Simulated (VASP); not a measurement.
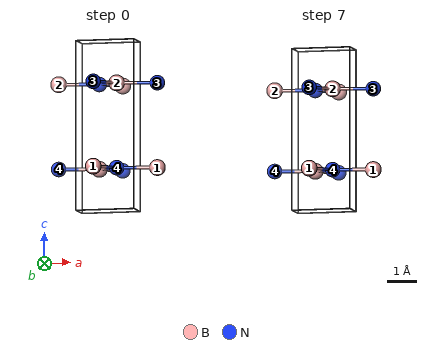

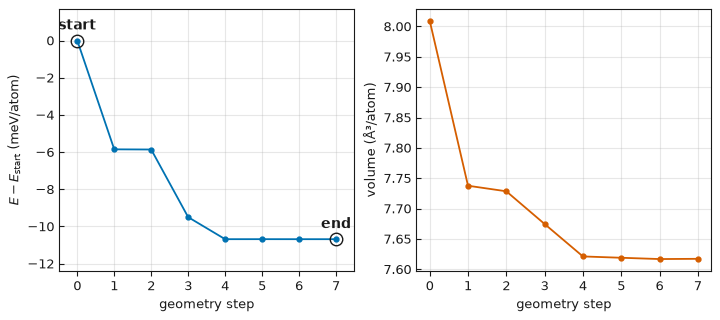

First and last geometry of a relaxation of solid BN (set up in P6_3/mmc), with the history of the run. Style: ball-and-stick. Shown: the cell of the calculation, from a free direction.

The run lets cell and atoms move.

All numbers below come from Kohn-Sham DFT of a periodic cell, PBE with D3(BJ), VASP PAW PBE potentials, recommended (VASP 6.6.1).

The input:
```
  PREC = Accurate
  ENCUT = 350
  EDIFF = 1E-7
  ISMEAR = 0
  SIGMA = 0.02
  LREAL = F
  LASPH = T
  NELM = 100
  ALGO = Fast
  ISIF = 3
  LWAVE = F
  LCHARG = F
  GGA = PE
  IVDW = 12
  IBRION = 2
  NSW = 80
  EDIFFG = -0.002
```

Command:
```bash
cat potpaw_PBE.64/B/POTCAR potpaw_PBE.64/N/POTCAR > POTCAR
mpirun -np 1 vasp_std > vasp.out
```

What do the curves and the structures tell?

Answer. It converged. Over 7 geometry steps the energy falls by 10.7 meV per atom. All forces vanish by symmetry, so only the cell relaxes. Pressure: −4.74 GPa at the start and 0.02 GPa at the end. No atom moves by more than 0.005 Å relative to the cell. The drawn cell changes as follows: a = b 2.489 → 2.487 Å (−0.1 %), c 5.972 → 5.690 Å (−4.7 %); the volume changes by −4.9 %. The space group stays P6_3/mmc (No. 194).

| step | E − E(0), meV/atom | pressure, GPa | volume, Å³/atom |
| --- | --- | --- | --- |
| 0 | 0.00 | -4.74 | 8.010 |
| 1 | -5.85 | 3.17 | 7.738 |
| 2 | -5.86 | 3.46 | 7.728 |
| 3 | -9.50 | 1.66 | 7.675 |
| 4 | -10.68 | -0.05 | 7.621 |
| 5 | -10.68 | -0.10 | 7.619 |
| 6 | -10.68 | 0.04 | 7.617 |
| 7 | -10.68 | 0.02 | 7.617 |

Run time: the PBE+D3(BJ) cell relaxation behind this (4 atoms in its input) took 33 s on one MPI rank of Intel Xeon 6975P-C (Granite Rapids). The host was shared with other jobs.

Follow-up:

There is a fault in the input of the VASP run above. ENCUT = 350 eV lies below the default cutoff (ENMAX) of the N potential. An incomplete basis shows most in the stress, where it acts as a false pressure (Pulay stress), and so also in a relaxed cell. The usual choice for stresses is about 1.3 times the largest ENMAX.

The run was repeated with this line in the INCAR, and nothing else changed:

```
ENCUT = 520
```

|  | first run | second run |
| --- | --- | --- |
| relaxed volume per atom (Å³) | 7.62 | 8.78 |
| relaxed length of the first cell vector (Å) | 2.487 | 2.506 |
| relaxed length of the third cell vector (Å) | 5.690 | 6.455 |
| gap on the k mesh (eV) | 4.07 | 4.23 |

With the change the relaxed volume per atom grows by 1.16 Å³ (15 %) and the gap rises by 0.16 eV. As far as this setting goes, the second run's values are the better ones. But the second run ends far from its input cell, whose plane waves it kept, so it should be relaxed again from there. The other settings and the input cell are as before, and weren't tested. The table's cell vectors are those of the input file, which needn't be the axes named or drawn above.

Both runs used VASP 6.6.1, the later one in a build with local bug fixes that don't change this comparison. The second took 125 s on one core of an Intel Xeon 6975P-C, on a shared host.
